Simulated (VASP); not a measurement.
# Run report: Co, geometry relaxation (part 3 of 3)

The same run, continued: Co (P6₃/mmc, 2 atoms in the cell); Kohn-Sham DFT of a periodic cell, PBE, VASP PAW PBE potentials, recommended, spin-polarised (VASP 6.6.1); cutoff 200 eV, 21×21×10 k-mesh, Gaussian smearing of 0.1 eV, collinear spins. The structure derives from an entry of the Crystallography Open Database.

Geometry of the input (Å; fractional positions):
```
2.3510  -0.0000  -0.0000
-1.1755  2.0360  0.0000
-0.0000  -0.0000  3.7999
Co 0.3333  0.6667  0.2500
Co 0.6667  0.3333  0.7500
```

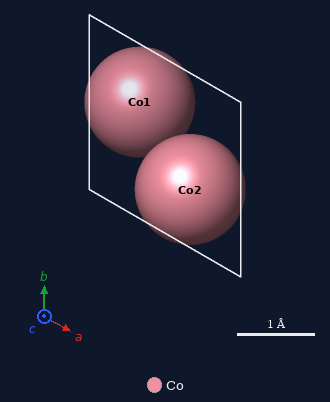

Fig. 1: The geometry at step 5, counting from 0 (spheres-only view of the cell of the calculation, along the c axis; atoms are numbered from 1 in the order of the input).

### Parts of OUTCAR, continued
```
 -----------------------------------------------------------------------------------
    total drift:                                0.000000     -0.000000     -0.000000

  FREE ENERGIE OF THE ION-ELECTRON SYSTEM (eV)
  ---------------------------------------------------
  free  energy   TOTEN  =       -13.1486334839 eV

  energy  without entropy=      -13.1291225263  energy(sigma->0) =      -13.13887801

--------------------------------------- Ionic step        9  -------------------------------------------

 number of electron      18.0000032 magnetization      -0.0001389

------------------------ aborting loop because EDIFF is reached ----------------------------------------

  FORCE on cell =-STRESS in cart. coord.  units (eV):
  Direction    XX          YY          ZZ          XY          YZ          ZX
  --------------------------------------------------------------------------------------
  -------------------------------------------------------------------------------------
  Total        0.4878112      0.4878112      0.0129205     -0.0000000     -0.0000000     -0.0000000
  in kB       46.5501771     46.5501772      1.2329578     -0.0000000     -0.0000000     -0.0000000
  external PRESSURE =      31.4444374 kB  Pullay stress =       0.0000000 kB

 VOLUME and BASIS-vectors are now :
 -----------------------------------------------------------------------------
  energy-cutoff  :      200.00
  volume of cell :       16.79
      direct lattice vectors                 reciprocal lattice vectors
     2.282829472 -0.000000000 -0.000000000     0.438052869  0.252909942 -0.000000000
    -1.141414736  1.976988317 -0.000000000     0.000000000  0.505819883 -0.000000000
     0.000000000  0.000000000  3.720175622     0.000000000  0.000000000  0.268804514

 POSITION                                       TOTAL-FORCE (eV/Angst)
 -----------------------------------------------------------------------------------
     -0.00000      1.31799      0.93004        -0.000000      0.000000      0.000000
      1.14141      0.65900      2.79013         0.000000     -0.000000      0.000000
 -----------------------------------------------------------------------------------
    total drift:                                0.000000     -0.000000     -0.000000

  FREE ENERGIE OF THE ION-ELECTRON SYSTEM (eV)
  ---------------------------------------------------
  free  energy   TOTEN  =       -13.1476780934 eV

  energy  without entropy=      -13.1282978026  energy(sigma->0) =      -13.13798795

--------------------------------------- Ionic step       10  -------------------------------------------

 number of electron      18.0000041 magnetization      -0.0005222

 Free energy of the ion-electron system (eV)
  ---------------------------------------------------
  ext. energy  EPLUGINS =         0.00000000
  ---------------------------------------------------
  free energy    TOTEN  =       -13.14881356 eV

  energy without entropy =      -13.12934093  energy(sigma->0) =      -13.13907724

 E-fermi :  14.3690     XC(G=0): -14.9786

 val. band max:       14.3672700794   @ k =   0.3810   0.1905   0.3000
 cond. band min:      14.3705418826   @ k =   0.0476   0.0000   0.3000
 fundamental gap:      0.0032718032
 Fermi energy:        14.3690237519

 spin component 1

 k-point     1 :       0.0000    0.0000    0.0000
  band No.  band energies     occupation
      1       3.8860      1.00000
      2       8.1595      1.00000
      3      11.6666      1.00000
      4      11.7368      1.00000
      5      11.7368      1.00000
      6      12.1793      1.00000
      7      12.1793      1.00000
      8      12.7610      1.00000
      9      12.7610      1.00000
     10      14.1408      0.99938
     11      14.7908      0.00000
     12      14.7908      0.00000
     13      23.8101      0.00000
     14      38.5188      0.00000
     15      42.4710      0.00000

 k-point     2 :       0.0476    0.0000    0.0000
  band No.  band energies     occupation
      1       3.9840      1.00000
      2       8.1973      1.00000
      3      11.5073      1.00000
      4      11.7652      1.00000
      5      11.8544      1.00000
      6      12.1498      1.00000
      7      12.2299      1.00000
      8      12.6891      1.00000
      9      12.7239      1.00000
     10      13.4227      1.00000
     11      14.7162      0.00000
     12      15.3334      0.00000
     13      23.7449      0.00000
     14      38.2614      0.00000
     15      41.7568      0.00000

 k-point     3 :       0.0952    0.0000    0.0000
  band No.  band energies     occupation
      1       4.2738      1.00000
      2       8.3386      1.00000
      3      11.3108      1.00000
      4      11.9275      1.00000
      5      11.9887      1.00000
      6      12.1017      1.00000
      7      12.3024      1.00000
      8      12.3786      1.00000
      9      12.6162      1.00000
     10      12.9084      1.00000
     11      14.6385      0.00007
     12      16.4181      0.00000
     13      23.6433      0.00000
     14      37.3282      0.00000
     15      40.3914      0.00000

 k-point     4 :       0.1429   -0.0000    0.0000
  band No.  band energies     occupation
      1       4.7421      1.00000
      2       8.6068      1.00000
      3      11.0656      1.00000
      4      11.6122      1.00000
      5      11.9111      1.00000
      6      12.1945      1.00000
      7      12.2670      1.00000
      8      12.4682      1.00000
      9      12.6177      1.00000
     10      12.7039      1.00000
     11      14.6785      0.00001
     12      17.5592      0.00000
     13      23.6645      0.00000
     14      35.4094      0.00000
     15      39.5485      0.00000

 k-point     5 :       0.1905    0.0000    0.0000
  band No.  band energies     occupation
      1       5.3638      1.00000
      2       8.8959      1.00000
      3      10.8419      1.00000
      4      10.9594      1.00000
      5      11.7798      1.00000
      6      12.2942      1.00000
      7      12.5457      1.00000
      8      12.5575      1.00000
      9      12.6042      1.00000
     10      12.9686      1.00000
     11      14.8332      0.00000
     12      18.7857      0.00000
     13      23.7242      0.00000
     14      33.1387      0.00000
     15      38.0582      0.00000

 [... the levels of 18 k-points are left out ...]

 k-point    24 :       0.1905    0.0952    0.0000
  band No.  band energies     occupation
      1       6.3486      1.00000
      2       9.2679      1.00000
      3      10.2575      1.00000
      4      10.4583      1.00000
      5      11.7427      1.00000
      6      11.8218      1.00000
      7      12.5257      1.00000
      8      12.7525      1.00000
      9      13.2270      1.00000
     10      13.6711      1.00000
     11      14.7071      0.00000
     12      20.4596      0.00000
     13      23.9094      0.00000
     14      30.9036      0.00000
     15      33.7445      0.00000

 [... further k-points ...]

 spin component 2

 k-point     1 :       0.0000    0.0000    0.0000
  band No.  band energies     occupation
      1       3.8860      1.00000
      2       8.1593      1.00000
      3      11.6663      1.00000
      4      11.7365      1.00000
      5      11.7365      1.00000
      6      12.1791      1.00000
      7      12.1791      1.00000
      8      12.7607      1.00000
      9      12.7607      1.00000
     10      14.1408      0.99938
     11      14.7904      0.00000
     12      14.7904      0.00000
     13      23.8099      0.00000
     14      38.5188      0.00000
     15      42.4710      0.00000

 k-point     2 :       0.0476    0.0000    0.0000
  band No.  band energies     occupation
      1       3.9840      1.00000
      2       8.1972      1.00000
      3      11.5070      1.00000
      4      11.7650      1.00000
      5      11.8542      1.00000
      6      12.1495      1.00000
      7      12.2297      1.00000
      8      12.6888      1.00000
      9      12.7236      1.00000
     10      13.4226      1.00000
     11      14.7159      0.00000
     12      15.3332      0.00000
     13      23.7447      0.00000
     14      38.2614      0.00000
     15      41.7568      0.00000

 k-point     3 :       0.0952    0.0000    0.0000
  band No.  band energies     occupation
      1       4.2738      1.00000
      2       8.3385      1.00000
      3      11.3105      1.00000
      4      11.9273      1.00000
      5      11.9884      1.00000
      6      12.1015      1.00000
      7      12.3021      1.00000
      8      12.3783      1.00000
      9      12.6159      1.00000
     10      12.9081      1.00000
     11      14.6382      0.00007
     12      16.4179      0.00000
     13      23.6431      0.00000
     14      37.3282      0.00000
     15      40.3914      0.00000

 k-point     4 :       0.1429   -0.0000    0.0000
  band No.  band energies     occupation
      1       4.7420      1.00000
      2       8.6067      1.00000
      3      11.0653      1.00000
      4      11.6120      1.00000
      5      11.9109      1.00000
      6      12.1942      1.00000
      7      12.2668      1.00000
      8      12.4679      1.00000
      9      12.6175      1.00000
     10      12.7036      1.00000
     11      14.6782      0.00001
     12      17.5591      0.00000
     13      23.6643      0.00000
     14      35.4094      0.00000
     15      39.5485      0.00000

 k-point     5 :       0.1905    0.0000    0.0000
  band No.  band energies     occupation
      1       5.3638      1.00000
      2       8.8957      1.00000
      3      10.8417      1.00000
      4      10.9592      1.00000
      5      11.7795      1.00000
      6      12.2939      1.00000
      7      12.5454      1.00000
      8      12.5573      1.00000
      9      12.6040      1.00000
     10      12.9683      1.00000
     11      14.8329      0.00000
     12      18.7856      0.00000
     13      23.7240      0.00000
     14      33.1386      0.00000
     15      38.0582      0.00000

 [... the levels of 18 k-points are left out ...]

 k-point    24 :       0.1905    0.0952    0.0000
  band No.  band energies     occupation
      1       6.3486      1.00000
      2       9.2678      1.00000
      3      10.2573      1.00000
      4      10.4581      1.00000
      5      11.7425      1.00000
      6      11.8215      1.00000
      7      12.5254      1.00000
      8      12.7522      1.00000
      9      13.2267      1.00000
     10      13.6708      1.00000
     11      14.7068      0.00000
     12      20.4594      0.00000
     13      23.9092      0.00000
     14      30.9036      0.00000
     15      33.7445      0.00000

 [... further k-points ...]

------------------------ aborting loop because EDIFF is reached ----------------------------------------

  FORCE on cell =-STRESS in cart. coord.  units (eV):
  Direction    XX          YY          ZZ          XY          YZ          ZX
  --------------------------------------------------------------------------------------
  -------------------------------------------------------------------------------------
  Total        0.0029444      0.0029444      0.0010453     -0.0000000      0.0000000      0.0000000
  in kB        0.2801294      0.2801294      0.0994459     -0.0000000      0.0000000      0.0000000
  external PRESSURE =       0.2199016 kB  Pullay stress =       0.0000000 kB

 VOLUME and BASIS-vectors are now :
 -----------------------------------------------------------------------------
  energy-cutoff  :      200.00
  volume of cell :       16.84
      direct lattice vectors                 reciprocal lattice vectors
     2.288226306 -0.000000000 -0.000000000     0.437019711  0.252313448 -0.000000000
    -1.144113153  1.981662112 -0.000000000     0.000000000  0.504626896 -0.000000000
     0.000000000  0.000000000  3.713874553     0.000000000  0.000000000  0.269260576

 POSITION                                       TOTAL-FORCE (eV/Angst)
 -----------------------------------------------------------------------------------
     -0.00000      1.32111      0.92847         0.000000     -0.000000      0.000000
      1.14411      0.66055      2.78541        -0.000000      0.000000      0.000000
 -----------------------------------------------------------------------------------
    total drift:                                0.000000     -0.000000     -0.000000

  FREE ENERGIE OF THE ION-ELECTRON SYSTEM (eV)
  ---------------------------------------------------
  free  energy   TOTEN  =       -13.1488135561 eV

  energy  without entropy=      -13.1293409311  energy(sigma->0) =      -13.13907724

 reached required accuracy - stopping structural energy minimisation

 total charge

# of ion       s       p       d       tot
------------------------------------------
    1        0.609   0.796   7.607   9.012
    2        0.609   0.796   7.607   9.012
--------------------------------------------------
tot          1.218   1.592  15.214  18.024

 magnetization (x)

# of ion       s       p       d       tot
------------------------------------------
    1        0.000   0.000  -0.000  -0.000
    2        0.000   0.000  -0.000  -0.000
--------------------------------------------------
tot          0.000   0.000  -0.001  -0.001
```

### CONTCAR
```
Co
   1.00000000000000
     2.2882263058870467   -0.0000000000000000   -0.0000000000000000
    -1.1441131529435233    1.9816621123601597   -0.0000000000000000
     0.0000000000000000    0.0000000000000000    3.7138745526116934
  Co
     2
Direct
     0.3333333300000021    0.6666666699999979    0.2500000000000000
     0.6666666699999979    0.3333333300000021    0.7500000000000000

  0.00000000E+00  0.00000000E+00  0.00000000E+00
  0.00000000E+00  0.00000000E+00  0.00000000E+00
```

### Trajectory as extended XYZ (Å, eV, eV/Å), 10 frames, from step=0 to step=9
```
2
Lattice="2.3510 0.0000 0.0000 -1.1755 2.0360 0.0000 0.0000 0.0000 3.7999" Properties=species:S:1:pos:R:3:forces:R:3 step=0 energy=-12.91165
Co    0.0000    1.3574    0.9500    0.0000   0.0000   0.0000
Co    1.1755    0.6787    2.8499    0.0000   0.0000   0.0000
2
Lattice="1.9122 0.0000 0.0000 -0.9561 1.6560 -0.0000 0.0000 -0.0000 3.0820" Properties=species:S:1:pos:R:3:forces:R:3 step=1 energy=2.93816
Co    0.0000    1.1040    0.7705    0.0000   0.0000   0.0000
Co    0.9561    0.5520    2.3115    0.0000   0.0000   0.0000
2
Lattice="2.3041 0.0000 0.0000 -1.1521 1.9954 -0.0000 0.0000 -0.0000 3.7232" Properties=species:S:1:pos:R:3:forces:R:3 step=2 energy=-13.13358
Co    0.0000    1.3303    0.9308    0.0000   0.0000   0.0000
Co    1.1521    0.6651    2.7924    0.0000   0.0000   0.0000
2
Lattice="2.2935 0.0000 0.0000 -1.1468 1.9862 -0.0000 0.0000 -0.0000 3.7059" Properties=species:S:1:pos:R:3:forces:R:3 step=3 energy=-13.14771
Co    0.0000    1.3242    0.9265    0.0000   0.0000   0.0000
Co    1.1468    0.6621    2.7794    0.0000   0.0000   0.0000
2
Lattice="2.2917 0.0000 0.0000 -1.1458 1.9846 -0.0000 0.0000 -0.0000 3.7028" Properties=species:S:1:pos:R:3:forces:R:3 step=4 energy=-13.14805
Co    0.0000    1.3231    0.9257    0.0000   0.0000   0.0000
Co    1.1458    0.6615    2.7771    0.0000   0.0000   0.0000
2
Lattice="2.2905 0.0000 0.0000 -1.1452 1.9836 -0.0000 0.0000 -0.0000 3.7009" Properties=species:S:1:pos:R:3:forces:R:3 step=5 energy=-13.14792
Co    0.0000    1.3224    0.9252    0.0000   0.0000   0.0000
Co    1.1452    0.6612    2.7757    0.0000   0.0000   0.0000
2
Lattice="2.2902 0.0000 -0.0000 -1.1451 1.9833 -0.0000 0.0000 0.0000 3.7383" Properties=species:S:1:pos:R:3:forces:R:3 step=6 energy=-13.14391
Co    0.0000    1.3222    0.9346    0.0000   0.0000   0.0000
Co    1.1451    0.6611    2.8037    0.0000   0.0000   0.0000
2
Lattice="2.2904 0.0000 -0.0000 -1.1452 1.9835 -0.0000 0.0000 -0.0000 3.7114" Properties=species:S:1:pos:R:3:forces:R:3 step=7 energy=-13.14863
Co    0.0000    1.3224    0.9278    0.0000   0.0000   0.0000
Co    1.1452    0.6612    2.7835    0.0000   0.0000   0.0000
2
Lattice="2.2828 -0.0000 -0.0000 -1.1414 1.9770 -0.0000 0.0000 0.0000 3.7202" Properties=species:S:1:pos:R:3:forces:R:3 step=8 energy=-13.14768
Co    0.0000    1.3180    0.9300    0.0000   0.0000   0.0000
Co    1.1414    0.6590    2.7901    0.0000   0.0000   0.0000
2
Lattice="2.2882 -0.0000 -0.0000 -1.1441 1.9817 -0.0000 0.0000 0.0000 3.7139" Properties=species:S:1:pos:R:3:forces:R:3 step=9 energy=-13.14881
Co    0.0000    1.3211    0.9285    0.0000   0.0000   0.0000
Co    1.1441    0.6606    2.7854    0.0000   0.0000   0.0000
```

### Results in brief

| quantity | value |
| --- | --- |
| outcome | converged |
| space group (tolerance 0.01 Å) | P6₃/mmc (194) |
| electrons treated | 18 |
| free energy | −13.1488 eV |
| Fermi energy | 14.369 eV |
| gap on the k-point mesh | none (metallic) |
| net moment of the cell | 0.00 μB |
| pressure | 0.02 GPa |
| final volume | 16.84 Å³ |
| largest force (length of the vector) at the end | under 0.001 eV/Å |
| final cell | a = 2.288 Å, b = 2.288 Å, c = 3.714 Å, α = 90.00°, β = 90.00°, γ = 120.00° |
| hardware | 1 thread of Intel Xeon @ 2.50GHz (Skylake/Cascade Lake), 64 GiB of memory available, shared host |
| wall time | 4.8 min |
| peak memory | 0.17 GiB |

### Notes

The volume changed by more than 5 % on the plane waves of the start, so the result carries a basis error; a second relaxation from the end is advised.

Checking the settings:

There is a fault in the input of the VASP run above. ENCUT = 200 eV lies below the default cutoff (ENMAX) of the Co potential. An incomplete basis shows most in the stress, where it acts as a false pressure (Pulay stress), and so also in a relaxed cell. The usual choice for stresses is about 1.3 times the largest ENMAX.

The run was repeated with this line in the INCAR, and nothing else changed:

```
ENCUT = 360
```

|  | first run | second run |
| --- | --- | --- |
| relaxed volume per atom (Å³) | 8.42 | 10.81 |
| relaxed length of the first cell vector (Å) | 2.288 | 2.490 |
| relaxed length of the third cell vector (Å) | 3.714 | 4.025 |
| size of the cell's net moment (μB) | 0.00 | 3.20 |

With the change the net moment rises by 3.20 μB and the relaxed volume per atom grows by 2.39 Å³ (28 %). The two runs also end with different moments, so these changes may include one of magnetic state.

Both runs used VASP 6.6.1, the later one in a build with local bug fixes that don't change this comparison. The second took 259 s on one core of an Intel Xeon 6975P-C, on a shared host.

The run was started with:

```sh
cat potpaw_PBE.64/Co/POTCAR > POTCAR
mpirun -np 1 vasp_std > vasp.out
```
